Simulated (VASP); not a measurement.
Geometry relaxation of WC (part 2 of 3)

WC (P-6m2, 2 atoms in the cell); Kohn-Sham DFT of a periodic cell, PBE, VASP PAW PBE potentials, recommended, no spin polarisation (VASP 6.6.1); cutoff 250 eV, 18×18×14 k-mesh, Gaussian smearing of 0.1 eV. The structure derives from an entry of the Crystallography Open Database.

Geometry of the input (Å; fractional positions):
```
2.9065  0.0000  0.0000
-1.4532  2.5171  0.0000
0.0000  0.0000  2.8366
W  0.0000  0.0000  0.0000
C  0.6667  0.3333  0.5000
```

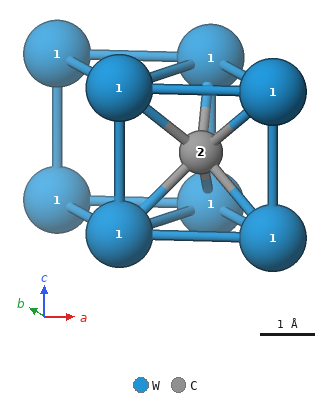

*The structure as given in the input (ball-and-stick view of the cell of the calculation, seen slightly off an axis; atoms are numbered from 1 in the order of the input).*

## Parts of OUTCAR, continued
```
  Shift w.r.t. Gamma in fractional coordinates (k-lattice)
     0.000000000  0.000000000  0.000000000

 Subroutine IBZKPT returns following result:
 ===========================================

 Found    296 irreducible k-points:

 Following reciprocal coordinates:
            Coordinates               Weight
  0.000000  0.000000  0.000000      1.000000
  0.055556  0.000000  0.000000      6.000000
  0.111111  0.000000  0.000000      6.000000
  0.166667  0.000000  0.000000      6.000000
  0.222222  0.000000  0.000000      6.000000
  0.277778  0.000000  0.000000      6.000000
  0.333333  0.000000  0.000000      6.000000
  0.388889 -0.000000  0.000000      6.000000
  0.444444  0.000000  0.000000      6.000000
  0.500000  0.000000  0.000000      3.000000
  0.055556  0.055556  0.000000      6.000000
  0.111111  0.055556  0.000000     12.000000
  0.166667  0.055556  0.000000     12.000000
  0.222222  0.055556  0.000000     12.000000
  0.277778  0.055556  0.000000     12.000000
  0.333333  0.055556  0.000000     12.000000
  0.388889  0.055556  0.000000     12.000000
  0.444444  0.055556  0.000000     12.000000
  0.111111  0.111111  0.000000      6.000000
  0.166667  0.111111  0.000000     12.000000
  0.222222  0.111111  0.000000     12.000000
  0.277778  0.111111  0.000000     12.000000
  0.333333  0.111111  0.000000     12.000000
  0.388889  0.111111  0.000000     12.000000
 [... further k-points ...]
   k-points           NKPTS =    296   k-points in BZ     NKDIM =    296   number of bands    NBANDS=     13
   number of dos      NEDOS =    301   number of ions     NIONS =      2
   total plane-waves  NPLWV =   4096
   dimension x,y,z NGX =    16 NGY =   16 NGZ =   16
   dimension x,y,z NGXF=    32 NGYF=   32 NGZF=   32
   ions per type =               1   1
   NGX,Y,Z   is equivalent  to a cutoff of   9.15,  9.15,  9.38 a.u.
   NGXF,Y,Z  is equivalent  to a cutoff of  18.30, 18.30, 18.75 a.u.
 SYSTEM =  WC
   PREC   = accura    normal or accurate (medium, high low for compatibility)
   ISTART =      0    job   : 0-new  1-cont  2-samecut
   ICHARG =      2    charge: 1-file 2-atom 10-const
   ISPIN  =      1    spin polarized calculation?
   LNONCOLLINEAR =      F non collinear calculations
   LSORBIT =      F    spin-orbit coupling
   LASPH  =      T    aspherical Exc in radial PAW
   ENCUT  =  250.0 eV  18.37 Ry    4.29 a.u.   3.75  3.75  3.66*2*pi/ulx,y,z
   NELM   =     60;   NELMIN=  2; NELMDL= -5     # of ELM steps
   EDIFF  = 0.1E-06   stopping-criterion for ELM
   LREAL  =      F    real-space projection
   EDIFFG = -.2E-02   stopping-criterion for IOM
   NSW    =     80    number of steps for IOM
   IBRION =      2    ionic relax: 0-MD 1-quasi-New 2-CG
   NFREE  =      1    steps in history (QN), initial steepest desc. (CG)
   ISIF   =      3    stress and relaxation
   ISYM   =      2    0-nonsym 1-usesym 2-fastsym
   POTIM  = 0.5000    time-step for ionic-motion
   TEBEG  =    0.0;   TEEND  =   0.0 temperature during run
   PSTRESS=    0.0 pullay stress
   NELECT =      18.0000    total number of electrons
   NUPDOWN=      -1.0000    fix difference up-down
   EMIN   =  10.00;   EMAX   =-10.00  energy-range for DOS
   EFERMI =   0.00;   METHOD = LEGACY
   ISMEAR =     0;   SIGMA  =   0.10  broadening in eV -4-tet -1-fermi 0-gaus
   EFERMI_NEDOS =   21; number of points for ismear=-14 and -15
   IALGO  =     68    algorithm
   IMIX   =      4    mixing-type and parameters
     AMIX     =   0.40;   BMIX     =  1.00
     AMIX_MAG =   1.60;   BMIX_MAG =  1.00
  volume/ion in A,a.u.               =      10.38        70.02
  Fermi-wavevector in a.u.,A,eV,Ry     =   1.561262  2.950358 33.164744  2.437540
  Thomas-Fermi vector in A             =   2.664353
   LORBIT       =      0    0 simple, 1 ext, 2 COOP (PROOUT), +10 PAW based schemes
   GGA     = PE    functional components
   LHFCALC =     F    Hartree Fock is set to
   AEXX    =    0.0000 exact exchange contribution
   IVDW    =     0    specifies the selected vdW correction
   LEPSILON=     F    determine dielectric tensor
   LRPA    =     F    only Hartree local field effects (RPA)
 conjugate gradient relaxation of ions
 non-spin polarized calculation
 RMM-DIIS sequential band-by-band and
 Gauss-broadening in eV      SIGMA  =   0.10
  energy-cutoff  :      250.00
  volume of cell :       20.75
 maximum number of plane-waves:       199
 NGX is ok and might be reduce to    16
   NGX =  7   NGY =  7   NGZ =  7

--------------------------------------- Ionic step        1  -------------------------------------------

 number of electron      18.0000014 magnetization

 Free energy of the ion-electron system (eV)
  ---------------------------------------------------
  ext. energy  EPLUGINS =         0.00000000
  ---------------------------------------------------
  free energy    TOTEN  =       -22.49346691 eV

  energy without entropy =      -22.49214035  energy(sigma->0) =      -22.49280363

------------------------ aborting loop because EDIFF is reached ----------------------------------------

  FORCE on cell =-STRESS in cart. coord.  units (eV):
  Direction    XX          YY          ZZ          XY          YZ          ZX
  --------------------------------------------------------------------------------------
  -------------------------------------------------------------------------------------
  Total       -1.2676377     -1.2676377     -1.2443111      0.0000000     -0.0000000     -0.0000000
  in kB      -97.8670125    -97.8670128    -96.0660995      0.0000000     -0.0000000     -0.0000000
  external PRESSURE =     -97.2667083 kB  Pullay stress =       0.0000000 kB

 VOLUME and BASIS-vectors are now :
 -----------------------------------------------------------------------------
  energy-cutoff  :      250.00
  volume of cell :       20.75
      direct lattice vectors                 reciprocal lattice vectors
     2.906500000  0.000000000  0.000000000     0.344056425  0.198641069  0.000000000
    -1.453250000  2.517102840  0.000000000     0.000000000  0.397282139  0.000000000
     0.000000000  0.000000000  2.836600000     0.000000000  0.000000000  0.352534725

 POSITION                                       TOTAL-FORCE (eV/Angst)
 -----------------------------------------------------------------------------------
      0.00000      0.00000      0.00000         0.000000      0.000000      0.000000
      1.45325      0.83903      1.41830        -0.000000      0.000000      0.000000
 -----------------------------------------------------------------------------------
    total drift:                               -0.000002      0.000001      0.000000

  FREE ENERGIE OF THE ION-ELECTRON SYSTEM (eV)
  ---------------------------------------------------
  free  energy   TOTEN  =       -22.4934669144 eV

  energy  without entropy=      -22.4921403455  energy(sigma->0) =      -22.49280363

--------------------------------------- Ionic step        2  -------------------------------------------

 number of electron      17.9999987 magnetization

------------------------ aborting loop because EDIFF is reached ----------------------------------------

  FORCE on cell =-STRESS in cart. coord.  units (eV):
  Direction    XX          YY          ZZ          XY          YZ          ZX
  --------------------------------------------------------------------------------------
  -------------------------------------------------------------------------------------
  Total        4.2772544      4.2772545      5.0656214      0.0000000      0.0000000      0.0000000
  in kB      362.2550639    362.2550650    429.0245089      0.0000000      0.0000000      0.0000000
  external PRESSURE =     384.5115460 kB  Pullay stress =       0.0000000 kB

 VOLUME and BASIS-vectors are now :
 -----------------------------------------------------------------------------
  energy-cutoff  :      250.00
  volume of cell :       18.92
      direct lattice vectors                 reciprocal lattice vectors
     2.817627651  0.000000000 -0.000000000     0.354908499  0.204906517  0.000000000
    -1.408813826  2.440137128  0.000000000     0.000000000  0.409813034  0.000000000
     0.000000000 -0.000000000  2.751461057     0.000000000 -0.000000000  0.363443269

 POSITION                                       TOTAL-FORCE (eV/Angst)
 -----------------------------------------------------------------------------------
      0.00000      0.00000     -0.00000         0.000000     -0.000000     -0.000000
      1.40881      0.81338      1.37573        -0.000000      0.000000      0.000000
 -----------------------------------------------------------------------------------
    total drift:                               -0.000003      0.000002      0.000000

  FREE ENERGIE OF THE ION-ELECTRON SYSTEM (eV)
  ---------------------------------------------------
  free  energy   TOTEN  =       -22.3500072496 eV

  energy  without entropy=      -22.3489488353  energy(sigma->0) =      -22.34947804

--------------------------------------- Ionic step        3  -------------------------------------------

 number of electron      18.0000021 magnetization

------------------------ aborting loop because EDIFF is reached ----------------------------------------

  FORCE on cell =-STRESS in cart. coord.  units (eV):
  Direction    XX          YY          ZZ          XY          YZ          ZX
  --------------------------------------------------------------------------------------
  -------------------------------------------------------------------------------------
  Total       -0.1003745     -0.1003745      0.0874982      0.0000000      0.0000000     -0.0000000
  in kB       -7.9135598     -7.9135598      6.8983865      0.0000000      0.0000000     -0.0000000
  external PRESSURE =      -2.9762444 kB  Pullay stress =       0.0000000 kB

 VOLUME and BASIS-vectors are now :
 -----------------------------------------------------------------------------
  energy-cutoff  :      250.00
  volume of cell :       20.32
      direct lattice vectors                 reciprocal lattice vectors
     2.886129026  0.000000000 -0.000000000     0.346484856  0.200043125  0.000000000
    -1.443064513  2.499461059  0.000000000     0.000000000  0.400086249  0.000000000
     0.000000000 -0.000000000  2.817084783     0.000000000 -0.000000000  0.354976892

 POSITION                                       TOTAL-FORCE (eV/Angst)
 -----------------------------------------------------------------------------------
     -1.44306      2.49946      2.81708        -0.000000      0.000000     -0.000000
      1.44306      0.83315      1.40854         0.000000     -0.000000      0.000000
 -----------------------------------------------------------------------------------
    total drift:                               -0.000002      0.000001      0.000000

  FREE ENERGIE OF THE ION-ELECTRON SYSTEM (eV)
  ---------------------------------------------------
  free  energy   TOTEN  =       -22.5071890614 eV

  energy  without entropy=      -22.5059468914  energy(sigma->0) =      -22.50656798

--------------------------------------- Ionic step        4  -------------------------------------------

 number of electron      18.0000021 magnetization

------------------------ aborting loop because EDIFF is reached ----------------------------------------

  FORCE on cell =-STRESS in cart. coord.  units (eV):
  Direction    XX          YY          ZZ          XY          YZ          ZX
  --------------------------------------------------------------------------------------
  -------------------------------------------------------------------------------------
  Total       -0.0667557     -0.0667557      0.1258712     -0.0000000      0.0000000      0.0000000
  in kB       -5.2661765     -5.2661765      9.9296475     -0.0000000      0.0000000      0.0000000
  external PRESSURE =      -0.2009018 kB  Pullay stress =       0.0000000 kB

 VOLUME and BASIS-vectors are now :
 -----------------------------------------------------------------------------
  energy-cutoff  :      250.00
  volume of cell :       20.31
      direct lattice vectors                 reciprocal lattice vectors
     2.885552259  0.000000000 -0.000000000     0.346554112  0.200083109  0.000000000
    -1.442776129  2.498961564  0.000000000     0.000000000  0.400166219  0.000000000
     0.000000000 -0.000000000  2.816532245     0.000000000 -0.000000000  0.355046530

 POSITION                                       TOTAL-FORCE (eV/Angst)
 -----------------------------------------------------------------------------------
      0.00000      0.00000     -0.00000        -0.000000      0.000000      0.000000
      1.44278      0.83299      1.40827         0.000000     -0.000000      0.000000
 -----------------------------------------------------------------------------------
    total drift:                               -0.000002      0.000001      0.000000

  FREE ENERGIE OF THE ION-ELECTRON SYSTEM (eV)
  ---------------------------------------------------
  free  energy   TOTEN  =       -22.5072020809 eV

  energy  without entropy=      -22.5059624032  energy(sigma->0) =      -22.50658224

--------------------------------------- Ionic step        5  -------------------------------------------

 number of electron      18.0000021 magnetization

------------------------ aborting loop because EDIFF is reached ----------------------------------------

  FORCE on cell =-STRESS in cart. coord.  units (eV):
  Direction    XX          YY          ZZ          XY          YZ          ZX
  --------------------------------------------------------------------------------------
  -------------------------------------------------------------------------------------
  Total       -0.0421388     -0.0421388      0.1539637     -0.0000000     -0.0000000      0.0000000
  in kB       -3.3256609     -3.3256610     12.1510485     -0.0000000     -0.0000000      0.0000000
  external PRESSURE =       1.8332422 kB  Pullay stress =       0.0000000 kB

 VOLUME and BASIS-vectors are now :
```

(Continued in part 3 of 3.)

The PBE cell relaxation behind this (2 atoms in its input) took 69 s of wall time on one MPI rank of Intel Xeon Platinum 8488C (Sapphire Rapids). Command: `mpirun -np 1 vasp_std > vasp.out`. The host was shared with other jobs, which can slow a run.

Follow-up:

A setting needs another look in the VASP run above. ENCUT = 250 eV lies below the default cutoff (ENMAX) of the C potential. An incomplete basis shows most in the stress, where it acts as a false pressure (Pulay stress), and so also in a relaxed cell. The usual choice for stresses is about 1.3 times the largest ENMAX.

So the calculation was run again with this line in the INCAR, all else as before:

```
ENCUT = 520
```

|  | first run | second run |
| --- | --- | --- |
| relaxed volume per atom (Å³) | 10.15 | 10.55 |
| relaxed length of the first cell vector (Å) | 2.884 | 2.924 |
| relaxed length of the third cell vector (Å) | 2.820 | 2.850 |

With the change the relaxed volume per atom grows by 0.40 Å³ (3.9 %). As far as this setting goes, the second run's values are the better ones. The other settings and the input cell are as before, and weren't tested.

Both runs used VASP 6.6.1, the later one in a build with local bug fixes that don't change this comparison. The second took 122 s on one core of an Intel Xeon 6975P-C, on a shared host.
